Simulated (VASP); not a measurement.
**Run report: ZnO, geometry relaxation (part 4 of 4)**

Continued. System: ZnO (4 atoms in the cell). Method: Kohn-Sham DFT of a periodic cell, LDA, VASP PAW LDA potentials, recommended, no spin polarisation (VASP 6.6.1); cutoff 350 eV, 6×6×4 k-mesh, Gaussian smearing of 0.02 eV. The structure derives from an entry of the Crystallography Open Database.

Geometry of the input (Å; fractional positions):
```
3.2493  0.0000  0.0000
-1.6247  2.8140  0.0000
0.0000  0.0000  5.2057
Zn 0.3333  0.6667  0.5000
Zn 0.6667  0.3333  0.0000
O  0.6667  0.3333  0.3790
O  0.3333  0.6667  0.8790
```

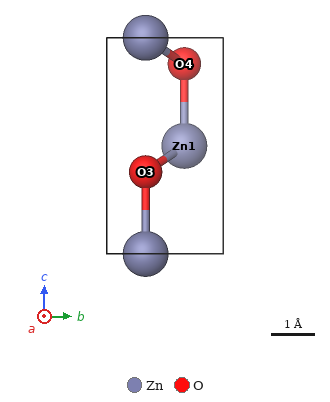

Figure 1. The geometry at step 20, counting from 0 (ball-and-stick view of the cell of the calculation, along the a axis; atoms are numbered from 1 in the order of the input).

### Trajectory as extended XYZ, continued
```
4
Lattice="3.1461 0.0000 -0.0000 -1.5731 2.7246 -0.0000 0.0000 0.0000 5.0673" Properties=species:S:1:pos:R:3:forces:R:3 step=18 energy=-21.46378
Zn    0.0000    1.8164    2.5329    0.0000   0.0000  -0.0010
Zn    1.5731    0.9082    5.0665    0.0000   0.0000  -0.0010
O     1.5731    0.9082    1.9213    0.0000   0.0000   0.0010
O     0.0000    1.8164    4.4550    0.0000   0.0000   0.0010
4
Lattice="3.1461 0.0000 -0.0000 -1.5731 2.7246 -0.0000 0.0000 0.0000 5.0673" Properties=species:S:1:pos:R:3:forces:R:3 step=19 energy=-21.46378
Zn    0.0000    1.8164    2.5329    0.0000   0.0000  -0.0016
Zn    1.5731    0.9082    5.0665    0.0000   0.0000  -0.0016
O     1.5731    0.9082    1.9213    0.0000   0.0000   0.0016
O     0.0000    1.8164    4.4549    0.0000   0.0000   0.0016
4
Lattice="3.1461 0.0000 -0.0000 -1.5731 2.7246 -0.0000 0.0000 0.0000 5.0673" Properties=species:S:1:pos:R:3:forces:R:3 step=20 energy=-21.46378
Zn    0.0000    1.8164    2.5329    0.0000   0.0000  -0.0011
Zn    1.5731    0.9082    5.0665    0.0000   0.0000  -0.0011
O     1.5731    0.9082    1.9213    0.0000   0.0000   0.0011
O     0.0000    1.8164    4.4550    0.0000   0.0000   0.0011
4
Lattice="3.1459 0.0000 -0.0000 -1.5730 2.7245 -0.0000 0.0000 0.0000 5.0675" Properties=species:S:1:pos:R:3:forces:R:3 step=21 energy=-21.46378
Zn    0.0000    1.8163    2.5329    0.0000   0.0000   0.0007
Zn    1.5730    0.9082    5.0667    0.0000   0.0000   0.0007
O     1.5730    0.9082    1.9215    0.0000   0.0000  -0.0007
O     0.0000    1.8163    4.4552    0.0000   0.0000  -0.0007
```

### Results in brief

- outcome: converged
- space group (tolerance 0.01 Å): P6₃mc (186)
- electrons treated: 36
- free energy: −21.4638 eV
- gap on the k-point mesh: 0.87 eV
- pressure: 0.00 GPa
- final volume: 43.43 Å³
- largest force (length of the vector) at the end: 0.001 eV/Å
- final cell: a = 3.146 Å, b = 3.146 Å, c = 5.068 Å, α = 90.00°, β = 90.00°, γ = 120.00°
- wall time: 35 s (CPU time 2.2 min)
- peak memory: 0.11 GiB

### Remarks

The volume changed by more than 5 % on the plane waves of the start, so the result carries a basis error; a second relaxation from the end is advised.

Hardware used: 4 MPI ranks of AMD EPYC 7R13 (Zen 3). The host was shared with other jobs.

Follow-up:

There is a fault in the input of the VASP run above. ENCUT = 350 eV lies below the default cutoff (ENMAX) of the O potential. An incomplete basis shows most in the stress, where it acts as a false pressure (Pulay stress), and so also in a relaxed cell. The usual choice for stresses is about 1.3 times the largest ENMAX.

So the calculation was run again with this line in the INCAR, all else as before:

```
ENCUT = 520
```

|  | first run | second run |
| --- | --- | --- |
| relaxed volume per atom (Å³) | 10.86 | 11.42 |
| relaxed length of the first cell vector (Å) | 3.146 | 3.196 |
| relaxed length of the third cell vector (Å) | 5.068 | 5.164 |
| gap on the k mesh (eV) | 0.87 | 0.80 |

With the change the relaxed volume per atom grows by 0.56 Å³ (5.2 %) and the gap falls by 0.07 eV. As far as this setting goes, the second run's values are the better ones. The other settings and the input cell are as before, and weren't tested.

Both runs used VASP 6.6.1, the later one in a build with local bug fixes that don't change this comparison. The second took 78 s on one core of an Intel Xeon 6975P-C, on a shared host.

Command line:

```sh
cat potpaw_LDA.64/Zn/POTCAR potpaw_LDA.64/O/POTCAR > POTCAR
mpirun -np 4 vasp_std > vasp.out
```
